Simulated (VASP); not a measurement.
**Run report: Ga₂SnO, geometry relaxation (part 6 of 6)**

Ga₂SnO (P1, 8 atoms in the cell); Kohn-Sham DFT of a periodic cell, PBE, VASP PAW PBE potentials, recommended, no spin polarisation (VASP 6.6.1); cutoff 520 eV, 6×6×3 k-mesh, Gaussian smearing of 0.15 eV. The structure was built on a prototype by a generator; it need not be a known phase.

Geometry of the input (Å; fractional positions):
```
4.0039  0.0029  0.0527
0.0029  4.0760  -0.0650
0.1412  -0.1740  10.4148
Ga 0.0203  0.4959  0.5823
Ga 0.5133  0.0148  0.4121
Ga 0.5006  0.9959  0.9030
Ga 0.9475  0.4441  0.1084
Sn 0.0108  0.4852  0.8501
Sn 0.4583  0.9864  0.1566
O  0.0230  0.9947  0.4915
O  0.4696  0.4846  0.5026
```

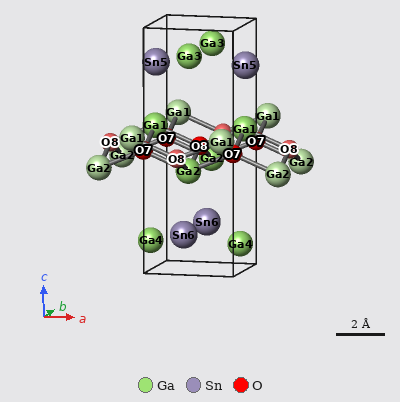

The geometry at step 28, counting from 0 (ball-and-stick view of the cell of the calculation, seen slightly off an axis; neighbours outside the cell are drawn fainter; atoms are numbered from 1 in the order of the input).

**Trajectory as extended XYZ, continued**
```
8
Lattice="3.8702 -0.0002 -0.0008 0.0011 3.8700 -0.0045 -0.0090 -0.0014 10.3949" Properties=species:S:1:pos:R:3:forces:R:3 step=27 energy=-34.34338
Ga    0.0018    1.9149    5.9977   -0.0102   0.0018   0.0297
Ga    1.9434    3.8509    4.4020   -0.0050   0.0061  -0.0397
Ga    1.9690    3.8411    9.2675   -0.0021  -0.0049  -0.0034
Ga    3.7054    1.8101    1.1414    0.0122   0.0126   0.0070
Sn    0.0356    1.9079    8.6874    0.0193   0.0055  -0.0129
Sn    1.7655    3.7448    1.7205    0.0139  -0.0024   0.0264
O     0.0016    3.8492    5.2011   -0.0167   0.0046  -0.0079
O     1.9402    1.9144    5.2010   -0.0114  -0.0232   0.0007
8
Lattice="3.8714 -0.0001 -0.0011 0.0011 3.8710 -0.0039 -0.0098 0.0002 10.3948" Properties=species:S:1:pos:R:3:forces:R:3 step=28 energy=-34.34349
Ga    0.0010    1.9161    5.9978   -0.0163  -0.0034   0.0330
Ga    1.9421    3.8532    4.4036   -0.0044   0.0087  -0.0401
Ga    1.9711    3.8438    9.2669   -0.0146  -0.0071  -0.0033
Ga    3.7081    1.8117    1.1405    0.0144   0.0184   0.0053
Sn    0.0359    1.9095    8.6875    0.0255   0.0045  -0.0175
Sn    1.7676    3.7471    1.7202    0.0142  -0.0029   0.0330
O    -0.0002    3.8486    5.2027   -0.0206   0.0197  -0.0106
O     1.9377    1.9160    5.2016    0.0017  -0.0379   0.0002
8
Lattice="3.8711 -0.0000 -0.0024 0.0012 3.8713 -0.0040 -0.0134 0.0001 10.3904" Properties=species:S:1:pos:R:3:forces:R:3 step=29 energy=-34.34393
Ga   -0.0023    1.9157    5.9969   -0.0152  -0.0034   0.0000
Ga    1.9387    3.8545    4.3999   -0.0057   0.0028  -0.0001
Ga    1.9689    3.8438    9.2612   -0.0083  -0.0024   0.0022
Ga    3.7098    1.8136    1.1381    0.0029   0.0101   0.0042
Sn    0.0350    1.9095    8.6827    0.0227  -0.0046   0.0036
Sn    1.7691    3.7481    1.7200    0.0113   0.0031  -0.0002
O    -0.0044    3.8477    5.2009   -0.0149   0.0207  -0.0093
O     1.9334    1.9142    5.1992    0.0072  -0.0263  -0.0003
```

Timing: the PBE cell relaxation behind this (8 atoms in its input) took 8.2 min of wall time on 4 MPI ranks of Intel Xeon 6975P-C (Granite Rapids). The command was `mpirun -np 4 vasp_std > vasp.out`. The host was shared with other jobs, which can slow a run.

Follow-up:

There is a warning in the output of the VASP run above:

```
You have a (more or less) 'small supercell' and for smaller cells
it is recommended to use the reciprocal-space projection scheme!
The real-space optimization is not efficient for small cells and it
is also less accurate ...
Therefore, set LREAL=.FALSE. in the INCAR file.
```

LREAL = Auto evaluates the projectors on a real-space grid. That approximation is meant to save time in large cells, and LREAL = .FALSE. avoids its error.

So the calculation was run again with this line in the INCAR, all else as before:

```
LREAL = .FALSE.
```

The warning no longer appears.

|  | first run | second run |
| --- | --- | --- |
| energy per atom, σ → 0 (eV) | -4.2926 | -4.2923 |
| relaxed length of the first cell vector (Å) | 3.871 | 3.875 |
| relaxed length of the second cell vector (Å) | 3.871 | 3.870 |
| relaxed length of the third cell vector (Å) | 10.390 | 10.402 |

Here the values hardly move, which could only be known by checking. The table's cell vectors are those of the input file, which needn't be the axes named or drawn above.

Both runs used VASP 6.6.1, the later one in a build with local bug fixes. The second took 45 min on one core of an Intel Xeon Platinum 8375C, on a shared host.
